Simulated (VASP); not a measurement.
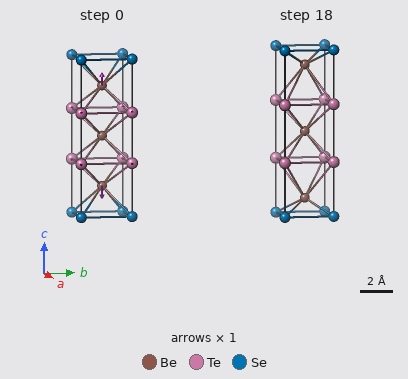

The structure of solid Be3Te2Se (a generated structure, set up in P4/mmm) before (left) and after (right) a relaxation, at one scale. The purple arrows give the displacements (the part carried along by the change of the cell is left out), at their true length.

The picture is a ball-and-stick view of the cell of the calculation, seen slightly off an axis.

The run lets cell and atoms move.

Level of theory: VASP 6.6.1, Kohn-Sham DFT of a periodic cell, PBE, VASP PAW PBE potentials, recommended.

Input
```
SYSTEM = Be3Te2Se
ALGO     = Fast           ! electronic algorithm
EDIFF    = 1E-4           ! SCF threshold, eV
EDIFFG   = -0.08          ! ionic threshold
ENCUT    = 520            ! plane-wave cutoff, eV
GGA      = PE             ! functional
IBRION   = 2              ! ionic algorithm
ISIF     = 3              ! what is computed and relaxed
ISMEAR   = 0              ! smearing method
KPAR     = 2            
LASPH    = .True.         ! aspherical terms in the spheres
LCHARG   = .False.        ! write CHGCAR
LREAL    = .False.        ! projectors in reciprocal space
LWAVE    = .False.        ! write WAVECAR
NELM     = 60             ! most SCF steps
NSW      = 24             ! ionic steps
PREC     = Normal         ! precision mode
SIGMA    = 0.15           ! smearing width, eV
```

Launched with:
```bash
cat potpaw_PBE.64/Be/POTCAR potpaw_PBE.64/Te/POTCAR potpaw_PBE.64/Se/POTCAR > POTCAR
mpirun -np 2 vasp_std > vasp.out
```

**What changed between the two?**

The largest moves relative to the cell, 0.88 Å, are those of Be atoms. Largest moves by element: Be 0.88 Å, Te 0.14 Å. Se stays in place. The drawn cell changes as follows: a = b 3.313 → 3.184 Å (−3.9 %), c 10.154 → 10.734 Å (+5.7 %); the volume changes by −2.4 %. Near-neighbour distances that change, for instance: Be–Se 2.982 → 2.493 Å, Be–Te 2.837 → 3.315 Å, Te–Te 3.264 → 3.726 Å, Se–Se 3.313 → 3.184 Å. The space group stays P4/mmm (No. 123). The energy falls by 1.258 eV per cell of the calculation in 18 geometry steps. The largest force component goes from 0.6 to 0.061 eV/Å. The pressure goes from −3.10 to −0.09 GPa. At step 6 the optimiser overshot: the energy rose above the start, and the next steps came back.

Run time: the PBE cell relaxation behind this (6 atoms in its input) took 58 s (wall time) on 2 MPI ranks of Intel Xeon Platinum 8559C (Emerald Rapids). The host was shared, so the time is rough.

A second look at the settings:

The output of the VASP run above holds a warning:

```
Your highest band is occupied at some k-points! Unless you are
performing a calculation for an insulator or semiconductor, without
unoccupied bands, you have included TOO FEW BANDS!! Please increase
the parameter NBANDS in file INCAR to ensure that the highest band
is unoccupied at all k-points. It is always recommended to include
a few unoccupied bands to accelerate the convergence of
molecular-dynamics runs (even for insulators or semiconductors),
since the presence of unoccupied bands improves wavefunction
prediction and helps to suppress 'band-crossings'.
```

With 16 bands the highest one wasn't always empty. A run without an empty band can't tell whether further states should be occupied, and if they should, its results are off.

The run was repeated with this line in the INCAR, all else as before:

```
NBANDS = 23
```

The warning no longer appears.

|  | first run | second run |
| --- | --- | --- |
| relaxed length of the first cell vector (Å) | 3.184 | 3.186 |
| relaxed length of the third cell vector (Å) | 10.734 | 10.748 |

Here the values hardly move, which could only be known by checking. The table's cell vectors are those of the input file, which needn't be the axes named or drawn above.

Both runs used VASP 6.6.1, the later one in a build with local bug fixes. The second took 99 s on one core of an Intel Xeon 6975P-C, on a shared host.
